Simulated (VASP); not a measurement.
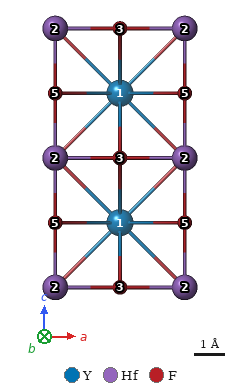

Starting structure of crystalline YHfF3 (a generated structure, set up in Pm-3m). The picture is a ball-and-stick view of the cell of the calculation, repeated 1 × 1 × 2 with one cell outlined, seen along the b axis.

The run lets cell and atoms move.

Theory: Kohn-Sham DFT of a periodic cell, PBE, VASP PAW PBE potentials, recommended in VASP 6.6.1.

Input file:
```
PREC = Accurate ; ENCUT = 600
EDIFF = 1E-6 ; ISMEAR = 0
SIGMA = 0.1 ; LREAL = F
LASPH = T ; NELM = 80
ALGO = Fast ; ISIF = 3
LWAVE = F ; LCHARG = F
GGA = PE ; IBRION = 2
NSW = 100 ; EDIFFG = -0.01
```

Run as
```bash
cat potpaw_PBE.64/Y_sv/POTCAR potpaw_PBE.64/Hf_pv/POTCAR potpaw_PBE.64/F/POTCAR > POTCAR
mpirun -np 1 vasp_std > vasp.out
```

The structure:
```xyz
5
Lattice="4.4347 0.0000 0.0000 0.0000 4.4347 0.0000 0.0000 0.0000 4.4347" Properties=species:S:1:pos:R:3 pbc="T T T"
Y     2.2174    2.2174    2.2174
Hf    0.0000    0.0000    0.0000
F     2.2174    0.0000    0.0000
F     0.0000    2.2174    0.0000
F     0.0000    0.0000    2.2174
```

### Predict the outcome.

The atoms keep their places relative to the cell (all moves are under 0.005 Å). The volume changes by −2.6 %, with a = b = c 4.435 → 4.396 Å (−0.9 %). Near-neighbour distances that change, for instance: Y1–F3 3.136 → 3.109 Å, Hf2–F3 2.217 → 2.198 Å. The space group stays Pm-3m (No. 221). The energy falls by 12.6 meV per cell of the calculation in 2 geometry steps. All forces vanish by symmetry, so only the cell relaxes. Pressure: −1.79 GPa at the start and 0.01 GPa at the end.

After the run, drawn alike:

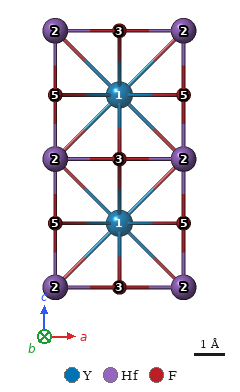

Timing: the PBE cell relaxation behind this (5 atoms in its input) took 5.7 min (wall time) on one MPI rank of AMD EPYC 7R13 (Zen 3). The host was shared, so the time is rough.

A second look at the settings:

The output of the VASP run above holds a warning:

```
Your highest band is occupied at some k-points! Unless you are
performing a calculation for an insulator or semiconductor, without
unoccupied bands, you have included TOO FEW BANDS!! Please increase
the parameter NBANDS in file INCAR to ensure that the highest band
is unoccupied at all k-points. It is always recommended to include
a few unoccupied bands to accelerate the convergence of
molecular-dynamics runs (even for insulators or semiconductors),
since the presence of unoccupied bands improves wavefunction
prediction and helps to suppress 'band-crossings'.
```

With 25 bands the highest one wasn't always empty. A run without an empty band can't tell whether further states should be occupied, and if they should, its results are off.

So the calculation was run again with this line in the INCAR, and nothing else changed:

```
NBANDS = 35
```

The warning no longer appears.

|  | first run | second run |
| --- | --- | --- |
| relaxed length of the first cell vector (Å) | 4.396 | 4.396 |

Here the values hardly move, which could only be known by checking. The table's cell vectors are those of the input file, which needn't be the axes named or drawn above.

Both runs used VASP 6.6.1, the later one in a build with local bug fixes. The second took 251 s on one core of an Intel Xeon Platinum 8375C, on a shared host.
